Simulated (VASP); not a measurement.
# Si3C: geometry relaxation (part 5 of 6)

Si3C (interface cell, 16 atoms in the cell); Kohn-Sham DFT of a periodic cell, LDA, VASP PAW LDA potentials, recommended, no spin polarisation (VASP 6.6.1); cutoff 220 eV, 3×2×1 k-mesh, Gaussian smearing of 0.05 eV. 

Geometry of the input (Å; fractional positions):
```
3.4640  0.0000  0.0000
0.0000  4.8988  0.0000
0.0000  0.0000  14.0822
Si 0.0000  0.0000  0.0000
Si 0.5000  0.5000  0.1551
Si -0.0000  0.2500  0.1551
Si 0.5000  0.7500  -0.0000
Si -0.0000  0.0000  0.3102
Si 0.5000  0.5000  0.4653
Si -0.0000  0.2500  0.4653
Si 0.5000  0.7500  0.3102
Si -0.0000  0.0000  0.6204
Si 0.5000  0.5000  0.7153
Si -0.0000  0.0000  0.8102
Si 0.5000  0.5000  0.9051
C  -0.0000  0.2500  0.7153
C  0.5000  0.7500  0.6204
C  -0.0000  0.2500  0.9051
C  0.5000  0.7500  0.8102
```

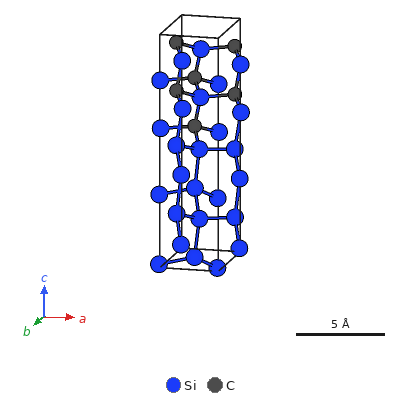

**Figure 1.** The geometry at step 11, counting from 0 (ball-and-stick view of the cell of the calculation, seen at an oblique angle).

### Trajectory as extended XYZ, continued
```
16
Lattice="3.4640 0.0000 0.0000 0.0000 4.8988 0.0000 0.0000 0.0000 13.7472" Properties=species:S:1:pos:R:3:forces:R:3 step=3 energy=-106.80620
Si    0.0000    0.2296    0.1161    0.0000  -1.1625   1.2433
Si    1.7320    2.6160    2.1784    0.0000  -1.5103   2.4214
Si    0.0000    1.0652    2.1573    0.0000   1.2652   0.8412
Si    1.7320    3.6587    0.3477    0.0000   0.4806  -2.1885
Si    0.0000    0.1718    4.2572    0.0000  -0.8112   0.3918
Si    1.7320    2.6535    6.4582    0.0000   0.2599   1.4204
Si    0.0000    1.0615    6.4036    0.0000   0.7863  -0.3145
Si    1.7320    3.5040    4.2795    0.0000   0.8897   0.5841
Si    0.0000    4.7880    8.3821    0.0000  -0.2041  -0.3899
Si    1.7320    2.3951    9.7271    0.0000   0.2637  -0.6524
Si    0.0000    4.8234   11.1337    0.0000  -0.0578  -0.4770
Si    1.7320    2.1668   12.3170    0.0000   1.6532   1.3588
C     0.0000    1.2942    9.7574    0.0000  -0.6362  -1.1794
C     1.7320    3.7222    8.3865    0.0000  -0.5511  -2.1026
C     0.0000    1.2844   12.4347    0.0000   0.0444  -0.8773
C     1.7320    3.7565   11.1398    0.0000  -0.7098  -0.0794
16
Lattice="3.4640 0.0000 0.0000 0.0000 4.8988 0.0000 0.0000 0.0000 13.8276" Properties=species:S:1:pos:R:3:forces:R:3 step=4 energy=-106.85317
Si    0.0000    0.2033    0.1064    0.0000  -0.6306   1.3616
Si    1.7320    2.6010    2.1838    0.0000  -1.0248   2.1348
Si    0.0000    1.0788    2.1670    0.0000   0.8600   0.7217
Si    1.7320    3.6812    0.3357    0.0000  -0.0705  -1.6641
Si    0.0000    0.1551    4.2827    0.0000  -0.4301   0.2447
Si    1.7320    2.6340    6.4891    0.0000   0.4218   1.3429
Si    0.0000    1.0760    6.4408    0.0000   0.5422  -0.2603
Si    1.7320    3.5207    4.3024    0.0000   0.4950   0.5184
Si    0.0000    4.7969    8.4445    0.0000  -0.3383  -0.6297
Si    1.7320    2.3961    9.7958    0.0000   0.2435  -0.7865
Si    0.0000    4.8294   11.1997    0.0000  -0.1776  -0.4308
Si    1.7320    2.1703   12.3796    0.0000   1.5615   1.5188
C     0.0000    1.2914    9.8231    0.0000  -0.5117  -1.1936
C     1.7320    3.7202    8.4493    0.0000  -0.4307  -2.0025
C     0.0000    1.2837   12.5107    0.0000   0.0385  -0.8416
C     1.7320    3.7526   11.2051    0.0000  -0.5481  -0.0337
16
Lattice="3.4640 0.0000 0.0000 0.0000 4.8988 0.0000 0.0000 0.0000 13.8541" Properties=species:S:1:pos:R:3:forces:R:3 step=5 energy=-107.58060
Si    0.0000    0.2209    0.1807    0.0000  -0.2351  -0.5963
Si    1.7320    2.5834    2.2894    0.0000  -0.1417   0.0221
Si    0.0000    1.0920    2.2062    0.0000   0.7219   0.9811
Si    1.7320    3.6406    0.2901    0.0000   0.5132   1.1958
Si    0.0000    0.1650    4.3001    0.0000  -0.6440   0.2905
Si    1.7320    2.6842    6.5691    0.0000   0.0741   0.7721
Si    0.0000    1.0745    6.4426    0.0000   0.7869  -0.1700
Si    1.7320    3.5134    4.3359    0.0000   0.8789   1.2360
Si    0.0000    4.7679    8.4120    0.0000   0.1221  -0.4851
Si    1.7320    2.4046    9.7620    0.0000   0.0622  -0.3559
Si    0.0000    4.8120   11.2017    0.0000   0.3021  -0.4497
Si    1.7320    2.2295   12.4824    0.0000  -0.0053  -0.7110
C     0.0000    1.2747    9.7776    0.0000  -0.6154  -0.7659
C     1.7320    3.7056    8.3589    0.0000  -0.6942  -1.2129
C     0.0000    1.2864   12.4940    0.0000  -0.5124   0.7089
C     1.7320    3.7363   11.2248    0.0000  -0.6132  -0.4597
16
Lattice="3.4640 0.0000 0.0000 0.0000 4.8988 0.0000 0.0000 0.0000 13.8578" Properties=species:S:1:pos:R:3:forces:R:3 step=6 energy=-107.59229
Si    0.0000    0.2233    0.1908    0.0000  -0.2493  -0.8356
Si    1.7320    2.5810    2.3038    0.0000  -0.0791  -0.2397
Si    0.0000    1.0937    2.2116    0.0000   0.7143   1.0266
Si    1.7320    3.6351    0.2839    0.0000   0.7333   1.6330
Si    0.0000    0.1663    4.3025    0.0000  -0.6811   0.2883
Si    1.7320    2.6911    6.5801    0.0000  -0.0308   0.6355
Si    0.0000    1.0743    6.4428    0.0000   0.8423  -0.1531
Si    1.7320    3.5124    4.3404    0.0000   0.9433   1.3472
Si    0.0000    4.7639    8.4076    0.0000   0.1753  -0.4715
Si    1.7320    2.4057    9.7574    0.0000   0.0271  -0.3072
Si    0.0000    4.8096   11.2020    0.0000   0.3575  -0.4558
Si    1.7320    2.2376   12.4964    0.0000  -0.3086  -1.1128
C     0.0000    1.2724    9.7714    0.0000  -0.6211  -0.7112
C     1.7320    3.7036    8.3465    0.0000  -0.6866  -1.0342
C     0.0000    1.2868   12.4917    0.0000  -0.5296   0.8977
C     1.7320    3.7341   11.2274    0.0000  -0.6068  -0.5073
16
Lattice="3.4640 0.0000 0.0000 0.0000 4.8988 0.0000 0.0000 0.0000 13.9331" Properties=species:S:1:pos:R:3:forces:R:3 step=7 energy=-108.01858
Si    0.0000    0.2214    0.1931    0.0000  -0.0984   0.1817
Si    1.7320    2.5688    2.3570    0.0000   0.5216   0.2206
Si    0.0000    1.1310    2.2855    0.0000  -0.0035   0.0083
Si    1.7320    3.6462    0.3326    0.0000   0.3035   1.1451
Si    0.0000    0.1421    4.3430    0.0000  -0.1141   0.4055
Si    1.7320    2.7149    6.6772    0.0000  -0.7483  -0.7363
Si    0.0000    1.1096    6.4659    0.0000   0.7414  -0.1266
Si    1.7320    3.5491    4.4347    0.0000   0.2712   0.8085
Si    0.0000    4.7569    8.4084    0.0000   0.0185  -0.7523
Si    1.7320    2.4111    9.7706    0.0000  -0.1697  -0.4422
Si    0.0000    4.8162   11.2334    0.0000   0.2730  -0.2477
Si    1.7320    2.2541   12.5561    0.0000  -0.2019  -0.4993
C     0.0000    1.2374    9.7614    0.0000  -0.2961  -0.0414
C     1.7320    3.6668    8.2937    0.0000   0.0746   0.7801
C     0.0000    1.2654   12.5777    0.0000  -0.2737   0.1271
C     1.7320    3.6999   11.2656    0.0000  -0.2980  -0.8309
16
Lattice="3.4640 0.0000 0.0000 0.0000 4.8988 0.0000 0.0000 0.0000 13.9453" Properties=species:S:1:pos:R:3:forces:R:3 step=8 energy=-108.02787
Si    0.0000    0.2211    0.1935    0.0000  -0.0938   0.3282
Si    1.7320    2.5668    2.3656    0.0000   0.6110   0.2831
Si    0.0000    1.1370    2.2975    0.0000  -0.1080  -0.1286
Si    1.7320    3.6480    0.3405    0.0000   0.2500   1.0670
Si    0.0000    0.1382    4.3495    0.0000  -0.0202   0.4212
Si    1.7320    2.7188    6.6930    0.0000  -0.9495  -1.0977
Si    0.0000    1.1153    6.4696    0.0000   0.7228  -0.1242
Si    1.7320    3.5550    4.4500    0.0000   0.1627   0.7354
Si    0.0000    4.7557    8.4085    0.0000  -0.0071  -0.8064
Si    1.7320    2.4120    9.7728    0.0000  -0.2029  -0.4689
Si    0.0000    4.8172   11.2385    0.0000   0.2616  -0.2132
Si    1.7320    2.2568   12.5658    0.0000  -0.1949  -0.3975
C     0.0000    1.2317    9.7598    0.0000  -0.2411   0.0703
C     1.7320    3.6608    8.2851    0.0000   0.2844   1.2204
C     0.0000    1.2619   12.5917    0.0000  -0.2302  -0.0044
C     1.7320    3.6943   11.2718    0.0000  -0.2448  -0.8846
16
Lattice="3.4640 0.0000 0.0000 0.0000 4.8988 0.0000 0.0000 0.0000 13.8378" Properties=species:S:1:pos:R:3:forces:R:3 step=9 energy=-108.30946
Si    0.0000    0.2161    0.2070    0.0000  -0.3086   0.5010
Si    1.7320    2.5884    2.3776    0.0000   0.1217   0.9422
Si    0.0000    1.1487    2.3012    0.0000   0.0978  -0.1091
Si    1.7320    3.6639    0.4053    0.0000   0.1490  -0.1136
Si    0.0000    0.1265    4.3419    0.0000   0.2362   0.1668
Si    1.7320    2.6874    6.6200    0.0000  -0.6032  -0.2035
Si    0.0000    1.1630    6.4091    0.0000   0.5344  -0.2532
Si    1.7320    3.5785    4.4789    0.0000  -0.0148   0.0350
Si    0.0000    4.7523    8.2887    0.0000  -0.2765  -0.2964
Si    1.7320    2.4054    9.6595    0.0000  -0.4538  -0.1434
Si    0.0000    4.8317   11.1296    0.0000  -0.2157  -0.2348
Si    1.7320    2.2555   12.4479    0.0000   0.2438   0.3954
C     0.0000    1.2056    9.6601    0.0000   0.1029  -0.1562
C     1.7320    3.6571    8.2319    0.0000   0.3606   0.0541
C     0.0000    1.2423   12.5024    0.0000   0.0266  -0.2832
C     1.7320    3.6683   11.1361    0.0000  -0.0005  -0.3011
16
Lattice="3.4640 0.0000 0.0000 0.0000 4.8988 0.0000 0.0000 0.0000 13.7943" Properties=species:S:1:pos:R:3:forces:R:3 step=10 energy=-108.33324
Si    0.0000    0.2141    0.2124    0.0000  -0.2527   0.5523
Si    1.7320    2.5972    2.3824    0.0000   0.0034   1.2012
Si    0.0000    1.1534    2.3027    0.0000   0.1032  -0.1156
Si    1.7320    3.6704    0.4314    0.0000   0.0339  -0.5651
Si    0.0000    0.1218    4.3388    0.0000   0.3511   0.0764
Si    1.7320    2.6746    6.5905    0.0000  -0.3759   0.2057
Si    0.0000    1.1822    6.3847    0.0000   0.3384  -0.2976
Si    1.7320    3.5880    4.4905    0.0000  -0.0733  -0.3064
Si    0.0000    4.7509    8.2403    0.0000  -0.3626  -0.0634
Si    1.7320    2.4028    9.6137    0.0000  -0.6012   0.0202
Si    0.0000    4.8376   11.0856    0.0000  -0.4265  -0.2442
Si    1.7320    2.2549   12.4002    0.0000   0.3603   0.6358
C     0.0000    1.1950    9.6198    0.0000   0.2453  -0.2372
C     1.7320    3.6557    8.2104    0.0000   0.4122  -0.4514
C     0.0000    1.2343   12.4663    0.0000   0.1301  -0.3578
C     1.7320    3.6578   11.0813    0.0000   0.1143  -0.0530
16
Lattice="3.4640 0.0000 0.0000 0.0000 4.8988 0.0000 0.0000 0.0000 13.7516" Properties=species:S:1:pos:R:3:forces:R:3 step=11 energy=-108.43005
Si    0.0000    0.1991    0.2471    0.0000   0.3676  -0.3146
Si    1.7320    2.6102    2.4504    0.0000   0.0536   0.1956
Si    0.0000    1.1654    2.3029    0.0000   0.0988   0.1917
Si    1.7320    3.6816    0.4437    0.0000  -0.4350   0.0786
Si    0.0000    0.1317    4.3446    0.0000   0.3097  -0.2541
Si    1.7320    2.6379    6.5671    0.0000   0.4952   0.4505
Si    0.0000    1.2269    6.3443    0.0000  -0.4750   0.0132
Si    1.7320    3.5985    4.4999    0.0000   0.0983  -0.0202
Si    0.0000    4.7315    8.1787    0.0000  -0.0224  -0.0061
Si    1.7320    2.3701    9.5621    0.0000  -0.1811  -0.0351
Si    0.0000    4.8259   11.0263    0.0000  -0.3074  -0.1448
Si    1.7320    2.2714   12.3795    0.0000   0.1061   0.1729
C     0.0000    1.1911    9.5640    0.0000   0.0749  -0.2895
C     1.7320    3.6732    8.1698    0.0000  -0.1348  -0.5170
C     0.0000    1.2288   12.4152    0.0000  -0.0742   0.1893
C     1.7320    3.6478   11.0151    0.0000   0.0255   0.2895
16
Lattice="3.4640 0.0000 0.0000 0.0000 4.8988 0.0000 0.0000 0.0000 13.7559" Properties=species:S:1:pos:R:3:forces:R:3 step=12 energy=-108.43128
Si    0.0000    0.2006    0.2436    0.0000   0.3089  -0.2312
Si    1.7320    2.6089    2.4435    0.0000   0.0555   0.2999
Si    0.0000    1.1642    2.3028    0.0000   0.0973   0.1601
Si    1.7320    3.6804    0.4424    0.0000  -0.3906   0.0166
Si    0.0000    0.1307    4.3440    0.0000   0.3151  -0.2200
Si    1.7320    2.6416    6.5695    0.0000   0.4015   0.4235
Si    0.0000    1.2223    6.3484    0.0000  -0.3887  -0.0163
Si    1.7320    3.5975    4.4990    0.0000   0.0786  -0.0544
Si    0.0000    4.7335    8.1850    0.0000  -0.0569  -0.0124
Si    1.7320    2.3734    9.5673    0.0000  -0.2237  -0.0309
Si    0.0000    4.8271   11.0323    0.0000  -0.3191  -0.1541
Si    1.7320    2.2697   12.3816    0.0000   0.1331   0.2213
C     0.0000    1.1915    9.5697    0.0000   0.0921  -0.2850
C     1.7320    3.6714    8.1739    0.0000  -0.0792  -0.5096
C     0.0000    1.2294   12.4204    0.0000  -0.0576   0.1381
C     1.7320    3.6488   11.0218    0.0000   0.0339   0.2542
16
Lattice="3.4640 0.0000 0.0000 0.0000 4.8988 0.0000 0.0000 0.0000 13.7554" Properties=species:S:1:pos:R:3:forces:R:3 step=13 energy=-108.46366
Si    0.0000    0.2120    0.2400    0.0000  -0.0682   0.0316
Si    1.7320    2.6142    2.4730    0.0000  -0.0185  -0.0910
Si    0.0000    1.1712    2.3118    0.0000   0.1504  -0.0718
Si    1.7320    3.6644    0.4460    0.0000   0.0241   0.2993
Si    0.0000    0.1475    4.3375    0.0000   0.0473  -0.1346
Si    1.7320    2.6529    6.5884    0.0000  -0.0764  -0.2843
Si    0.0000    1.2133    6.3431    0.0000  -0.0767   0.0845
Si    1.7320    3.6033    4.5011    0.0000   0.2364   0.2789
Si    0.0000    4.7268    8.1767    0.0000  -0.0191  -0.1072
Si    1.7320    2.3562    9.5610    0.0000   0.1043  -0.1292
Si    0.0000    4.8097   11.0195    0.0000   0.0307   0.0452
Si    1.7320    2.2793   12.3951    0.0000  -0.1532  -0.0510
C     0.0000    1.1950    9.5506    0.0000  -0.1022  -0.0472
C     1.7320    3.6713    8.1466    0.0000   0.0117   0.3934
C     0.0000    1.2255   12.4238    0.0000   0.0134  -0.2199
C     1.7320    3.6483   11.0268    0.0000  -0.1040   0.0032
16
Lattice="3.4640 0.0000 0.0000 0.0000 4.8988 0.0000 0.0000 0.0000 13.7555" Properties=species:S:1:pos:R:3:forces:R:3 step=14 energy=-108.46542
Si    0.0000    0.2099    0.2407    0.0000   0.0014  -0.0174
Si    1.7320    2.6132    2.4675    0.0000  -0.0034  -0.0170
Si    0.0000    1.1699    2.3101    0.0000   0.1400  -0.0285
Si    1.7320    3.6674    0.4453    0.0000  -0.0529   0.2456
Si    0.0000    0.1444    4.3387    0.0000   0.0971  -0.1509
Si    1.7320    2.6508    6.5849    0.0000   0.0186  -0.1443
Si    0.0000    1.2150    6.3441    0.0000  -0.1336   0.0655
Si    1.7320    3.6022    4.5007    0.0000   0.2064   0.2164
Si    0.0000    4.7281    8.1782    0.0000  -0.0262  -0.0899
Si    1.7320    2.3593    9.5622    0.0000   0.0470  -0.1127
Si    0.0000    4.8129   11.0219    0.0000  -0.0319   0.0089
Si    1.7320    2.2775   12.3926    0.0000  -0.0993   0.0008
C     0.0000    1.1943    9.5541    0.0000  -0.0671  -0.0895
C     1.7320    3.6713    8.1516    0.0000  -0.0148   0.2199
C     0.0000    1.2262   12.4232    0.0000  -0.0017  -0.1548
C     1.7320    3.6484   11.0259    0.0000  -0.0794   0.0480
16
Lattice="3.4640 0.0000 0.0000 0.0000 4.8988 0.0000 0.0000 0.0000 13.7746" Properties=species:S:1:pos:R:3:forces:R:3 step=15 energy=-108.47722
Si    0.0000    0.2124    0.2394    0.0000  -0.0540   0.0103
Si    1.7320    2.6142    2.4767    0.0000   0.0664   0.1378
Si    0.0000    1.1777    2.3140    0.0000   0.0858  -0.1455
Si    1.7320    3.6615    0.4578    0.0000   0.0499   0.0933
Si    0.0000    0.1524    4.3366    0.0000   0.0737  -0.0319
Si    1.7320    2.6541    6.5918    0.0000  -0.0656  -0.0298
Si    0.0000    1.2070    6.3548    0.0000   0.0113  -0.0406
Si    1.7320    3.6128    4.5172    0.0000   0.1574   0.0383
Si    0.0000    4.7254    8.1838    0.0000  -0.0526   0.0400
Si    1.7320    2.3577    9.5691    0.0000   0.0163   0.0149
Si    0.0000    4.8077   11.0349    0.0000   0.0154  -0.0218
Si    1.7320    2.2751   12.4130    0.0000  -0.0500  -0.0245
C     0.0000    1.1921    9.5593    0.0000  -0.0861  -0.0341
C     1.7320    3.6706    8.1670    0.0000  -0.0170   0.0871
C     0.0000    1.2253   12.4343    0.0000  -0.0489  -0.0831
C     1.7320    3.6447   11.0446    0.0000  -0.1020  -0.0104
16
Lattice="3.4640 0.0000 0.0000 0.0000 4.8988 0.0000 0.0000 0.0000 13.7841" Properties=species:S:1:pos:R:3:forces:R:3 step=16 energy=-108.47868
Si    0.0000    0.2137    0.2388    0.0000  -0.0815   0.0240
Si    1.7320    2.6147    2.4812    0.0000   0.1002   0.2132
Si    0.0000    1.1816    2.3159    0.0000   0.0595  -0.2029
Si    1.7320    3.6586    0.4640    0.0000   0.1008   0.0176
Si    0.0000    0.1564    4.3355    0.0000   0.0609   0.0278
Si    1.7320    2.6557    6.5952    0.0000  -0.1075   0.0271
Si    0.0000    1.2030    6.3601    0.0000   0.0829  -0.0943
Si    1.7320    3.6180    4.5254    0.0000   0.1350  -0.0482
Si    0.0000    4.7241    8.1866    0.0000  -0.0665   0.1046
Si    1.7320    2.3569    9.5725    0.0000  -0.0002   0.0772
Si    0.0000    4.8051   11.0414    0.0000   0.0378  -0.0360
Si    1.7320    2.2740   12.4230    0.0000  -0.0264  -0.0371
C     0.0000    1.1910    9.5619    0.0000  -0.0947  -0.0078
C     1.7320    3.6702    8.1746    0.0000  -0.0166   0.0214
C     0.0000    1.2249   12.4399    0.0000  -0.0715  -0.0479
C     1.7320    3.6429   11.0538    0.0000  -0.1122  -0.0387
16
Lattice="3.4640 0.0000 0.0000 0.0000 4.8988 0.0000 0.0000 0.0000 13.7712" Properties=species:S:1:pos:R:3:forces:R:3 step=17 energy=-108.48796
Si    0.0000    0.2114    0.2387    0.0000  -0.0486  -0.0762
Si    1.7320    2.6204    2.4935    0.0000   0.0830   0.1167
Si    0.0000    1.1901    2.3042    0.0000   0.0587  -0.0948
Si    1.7320    3.6594    0.4729    0.0000   0.0417  -0.0361
Si    0.0000    0.1651    4.3270    0.0000   0.0729  -0.0442
Si    1.7320    2.6527    6.5887    0.0000  -0.0525   0.0617
Si    0.0000    1.2014    6.3508    0.0000   0.0885  -0.0261
Si    1.7320    3.6323    4.5261    0.0000   0.0857   0.0123
Si    0.0000    4.7189    8.1799    0.0000  -0.0589   0.0278
Si    1.7320    2.3558    9.5628    0.0000  -0.0830   0.0790
Si    0.0000    4.8032   11.0276    0.0000  -0.0321  -0.0430
Si    1.7320    2.2709   12.4118    0.0000  -0.0248   0.0128
C     0.0000    1.1846    9.5467    0.0000  -0.0170   0.0451
C     1.7320    3.6689    8.1709    0.0000  -0.0364  -0.0716
C     0.0000    1.2207   12.4215    0.0000  -0.0506   0.0691
C     1.7320    3.6347   11.0439    0.0000  -0.0264  -0.0325
16
Lattice="3.4640 0.0000 0.0000 0.0000 4.8988 0.0000 0.0000 0.0000 13.7593" Properties=species:S:1:pos:R:3:forces:R:3 step=18 energy=-108.49073
Si    0.0000    0.2094    0.2386    0.0000  -0.0204  -0.1682
Si    1.7320    2.6256    2.5048    0.0000   0.0629   0.0262
Si    0.0000    1.1980    2.2934    0.0000   0.0619   0.0049
Si    1.7320    3.6601    0.4811    0.0000  -0.0106  -0.0837
Si    0.0000    0.1732    4.3191    0.0000   0.0832  -0.1117
Si    1.7320    2.6500    6.5827    0.0000  -0.0018   0.0921
Si    0.0000    1.1999    6.3422    0.0000   0.0943   0.0371
Si    1.7320    3.6455    4.5268    0.0000   0.0405   0.0702
Si    0.0000    4.7142    8.1738    0.0000  -0.0544  -0.0439
Si    1.7320    2.3547    9.5539    0.0000  -0.1598   0.0804
Si    0.0000    4.8015   11.0150    0.0000  -0.0966  -0.0500
Si    1.7320    2.2682   12.4014    0.0000  -0.0256   0.0574
C     0.0000    1.1788    9.5328    0.0000   0.0560   0.0958
C     1.7320    3.6677    8.1675    0.0000  -0.0532  -0.1570
C     0.0000    1.2168   12.4045    0.0000  -0.0298   0.1772
C     1.7320    3.6271   11.0348    0.0000   0.0534  -0.0269
```

(Continued in part 6 of 6.)

Timing: the LDA cell relaxation behind this (16 atoms in its input) needed 43 s on 8 MPI ranks of AMD EPYC 7R13 (Zen 3). Command: `mpirun -np 8 vasp_std > vasp.out`. The host was shared, so the time is rough.

Refining the calculation:

There is a fault in the input of the VASP run above. ENCUT = 220 eV lies below the default cutoff (ENMAX) of the C potential. An incomplete basis shows most in the stress, where it acts as a false pressure (Pulay stress), and so also in a relaxed cell. The usual choice for stresses is about 1.3 times the largest ENMAX.

So the calculation was run again with this line in the INCAR, all else as before:

```
ENCUT = 520
```

|  | first run | second run |
| --- | --- | --- |
| relaxed volume per atom (Å³) | 14.59 | 14.99 |
| relaxed length of the third cell vector (Å) | 13.757 | 14.132 |
| gap on the k mesh (eV) | 0.45 | 0.19 |

With the change the relaxed volume per atom grows by 0.40 Å³ (2.7 %) and the gap falls by 0.26 eV. As far as this setting goes, the second run's values are the better ones. The other settings and the input cell are as before, and weren't tested. Both runs hold part of the cell fixed (LATTICE_CONSTRAINTS).

Both runs used VASP 6.6.1, the later one in a build with local bug fixes that don't change this comparison. The second took 6.3 min on one core of an Intel Xeon 6975P-C, on a shared host.
